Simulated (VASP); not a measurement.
## Geometry relaxation of SiB (part 7 of 7)

SiB (P1, 8 atoms in the cell); Kohn-Sham DFT of a periodic cell, PBE, VASP PAW PBE potentials, recommended, no spin polarisation (VASP 6.6.1); cutoff 520 eV, 8×8×3 k-mesh, Gaussian smearing of 0.15 eV. The structure was built on a prototype by a generator; it need not be a known phase.

Geometry of the input (Å; fractional positions):
```
3.3679  -0.0336  0.0049
-1.7131  2.9414  0.0064
0.0135  0.0283  9.4788
Si 0.8910  0.9747  0.1631
Si 0.9347  0.9583  0.8698
Si 0.3238  0.6861  0.3546
Si 0.4247  0.7620  0.6500
B  0.6742  0.2543  0.4123
B  0.6828  0.3491  0.5922
B  0.3553  0.6750  0.1002
B  0.3088  0.6306  0.9030
```

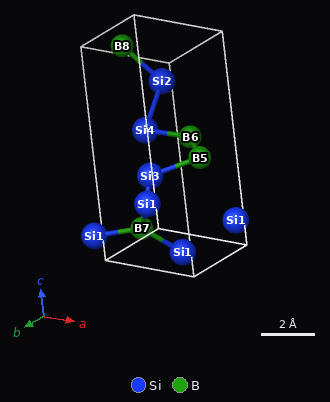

**Figure 1.** The geometry at step 75, counting from 0 (ball-and-stick view of the cell of the calculation, seen at an oblique angle; atoms are numbered from 1 in the order of the input).

Trajectory as extended XYZ, continued
```
8
Lattice="3.4048 -0.0005 -0.4342 -1.7457 2.9698 0.2932 -1.2025 0.2150 9.7606" Properties=species:S:1:pos:R:3:forces:R:3 step=70 energy=-46.17948
Si    2.9631    0.2213    0.7855   -0.0169  -0.0273  -0.0040
Si    0.1616    2.7115    8.4596    0.0016  -0.0188  -0.0201
Si   -0.2416    1.7611    3.5176   -0.0008   0.0081  -0.0107
Si   -0.4170    2.5793    6.0945   -0.0162   0.0220   0.0270
B     1.5494    0.7535    3.8610   -0.0022   0.0008  -0.0050
B     1.2305    1.6127    5.3360   -0.0142   0.0280   0.0036
B    -0.4642    2.2031    1.3752    0.0310  -0.0104  -0.0059
B    -1.4893    1.7646    9.3166    0.0177  -0.0024   0.0152
8
Lattice="3.4065 -0.0007 -0.4314 -1.7465 2.9709 0.2926 -1.1946 0.2179 9.7640" Properties=species:S:1:pos:R:3:forces:R:3 step=72 energy=-46.17999
Si    2.9664    0.2160    0.7874    0.0111   0.0101  -0.0084
Si    0.1685    2.7111    8.4630    0.0222  -0.0344   0.0068
Si   -0.2389    1.7657    3.5181    0.0135   0.0296   0.0045
Si   -0.4143    2.5875    6.1016    0.0035   0.0097  -0.0148
B     1.5554    0.7591    3.8668   -0.0239  -0.0134  -0.0159
B     1.2349    1.6213    5.3398   -0.0241   0.0121   0.0053
B    -0.4613    2.1998    1.3731   -0.0027  -0.0294   0.0256
B    -1.4820    1.7629    9.3208    0.0004   0.0156  -0.0031
8
Lattice="3.4066 0.0006 -0.4306 -1.7455 2.9702 0.2919 -1.1926 0.2166 9.7615" Properties=species:S:1:pos:R:3:forces:R:3 step=73 energy=-46.18022
Si    2.9676    0.2151    0.7870   -0.0028   0.0080   0.0055
Si    0.1717    2.7076    8.4605    0.0149  -0.0207   0.0016
Si   -0.2372    1.7674    3.5166   -0.0049   0.0090   0.0036
Si   -0.4130    2.5894    6.1009   -0.0021   0.0070  -0.0153
B     1.5564    0.7606    3.8666   -0.0125  -0.0016  -0.0168
B     1.2354    1.6242    5.3387   -0.0104   0.0038   0.0000
B    -0.4595    2.1967    1.3721    0.0044  -0.0106   0.0317
B    -1.4796    1.7599    9.3183    0.0132   0.0051  -0.0102
8
Lattice="3.4068 0.0020 -0.4297 -1.7443 2.9695 0.2911 -1.1904 0.2150 9.7585" Properties=species:S:1:pos:R:3:forces:R:3 step=75 energy=-46.18023
Si    2.9689    0.2141    0.7866   -0.0129  -0.0085   0.0119
Si    0.1753    2.7037    8.4576    0.0026  -0.0079  -0.0062
Si   -0.2352    1.7694    3.5150   -0.0202   0.0010   0.0138
Si   -0.4115    2.5915    6.1001   -0.0219   0.0051  -0.0222
B     1.5575    0.7622    3.8664    0.0025   0.0118  -0.0164
B     1.2359    1.6275    5.3375    0.0088  -0.0076  -0.0054
B    -0.4576    2.1932    1.3710    0.0131   0.0153   0.0410
B    -1.4769    1.7566    9.3155    0.0280  -0.0093  -0.0164
8
Lattice="3.4067 0.0013 -0.4301 -1.7449 2.9699 0.2915 -1.1915 0.2158 9.7601" Properties=species:S:1:pos:R:3:forces:R:3 step=76 energy=-46.18026
Si    2.9682    0.2146    0.7868   -0.0084  -0.0038   0.0113
Si    0.1734    2.7057    8.4591    0.0077  -0.0182   0.0005
Si   -0.2362    1.7683    3.5158   -0.0135   0.0056   0.0103
Si   -0.4123    2.5904    6.1005   -0.0145   0.0112  -0.0181
B     1.5569    0.7613    3.8665   -0.0037   0.0056  -0.0183
B     1.2356    1.6258    5.3382    0.0006  -0.0002  -0.0043
B    -0.4586    2.1950    1.3716    0.0100   0.0027   0.0339
B    -1.4783    1.7583    9.3170    0.0218  -0.0028  -0.0153
8
Lattice="3.4049 0.0009 -0.4309 -1.7445 2.9688 0.2907 -1.1936 0.2120 9.7571" Properties=species:S:1:pos:R:3:forces:R:3 step=78 energy=-46.18049
Si    2.9660    0.2121    0.7862    0.0213  -0.0006  -0.0067
Si    0.1716    2.6976    8.4550    0.0127   0.0223  -0.0115
Si   -0.2383    1.7682    3.5147   -0.0033  -0.0106   0.0004
Si   -0.4160    2.5897    6.0967    0.0049   0.0059   0.0005
B     1.5544    0.7606    3.8631   -0.0108   0.0115   0.0003
B     1.2324    1.6248    5.3351   -0.0174  -0.0045  -0.0116
B    -0.4577    2.1920    1.3732   -0.0166   0.0023   0.0190
B    -1.4783    1.7528    9.3124    0.0091  -0.0263   0.0096
```

Key numbers

```csv
quantity,value
outcome,converged
space group (tolerance 0.01 Å),P1 (1)
electrons treated,28
free energy,−46.1805 eV
Fermi energy,7.230 eV
gap on the k-point mesh,none (metallic)
pressure,0.12 GPa
final volume,97.07 Å³
largest force (length of the vector) at the end,0.029 eV/Å
final cell,"a = 3.432 Å, b = 3.456 Å, c = 9.832 Å, α = 80.60°, β = 104.18°, γ = 120.74°"
hardware,"2 threads of Intel Xeon (Sapphire Rapids), 64 GiB of memory available, shared host"
wall time,17 min (CPU time 32 min)
peak memory,0.23 GiB
```

Refining the calculation:

There is a warning in the output of the VASP run above:

```
You have a (more or less) 'small supercell' and for smaller cells
it is recommended to use the reciprocal-space projection scheme!
The real-space optimization is not efficient for small cells and it
is also less accurate ...
Therefore, set LREAL=.FALSE. in the INCAR file.
```

LREAL = Auto evaluates the projectors on a real-space grid. That approximation is meant to save time in large cells, and LREAL = .FALSE. avoids its error.

The run was repeated with this line in the INCAR, and nothing else changed:

```
LREAL = .FALSE.
```

The warning no longer appears.

|  | first run | second run |
| --- | --- | --- |
| energy per atom, σ → 0 (eV) | -5.7719 | -5.7716 |
| relaxed volume per atom (Å³) | 12.13 | 12.14 |
| relaxed length of the first cell vector (Å) | 3.432 | 3.433 |
| relaxed length of the second cell vector (Å) | 3.456 | 3.459 |
| relaxed length of the third cell vector (Å) | 9.832 | 9.833 |

Here the values hardly move, which could only be known by checking.

Both runs used VASP 6.6.1, the later one in a build with local bug fixes. The second took 53 min on one core of an Intel Xeon Platinum 8375C, on a shared host.

The run was launched with:

```sh
cat potpaw_PBE.64/Si/POTCAR potpaw_PBE.64/B/POTCAR > POTCAR
mpirun -np 2 vasp_std > vasp.out
```
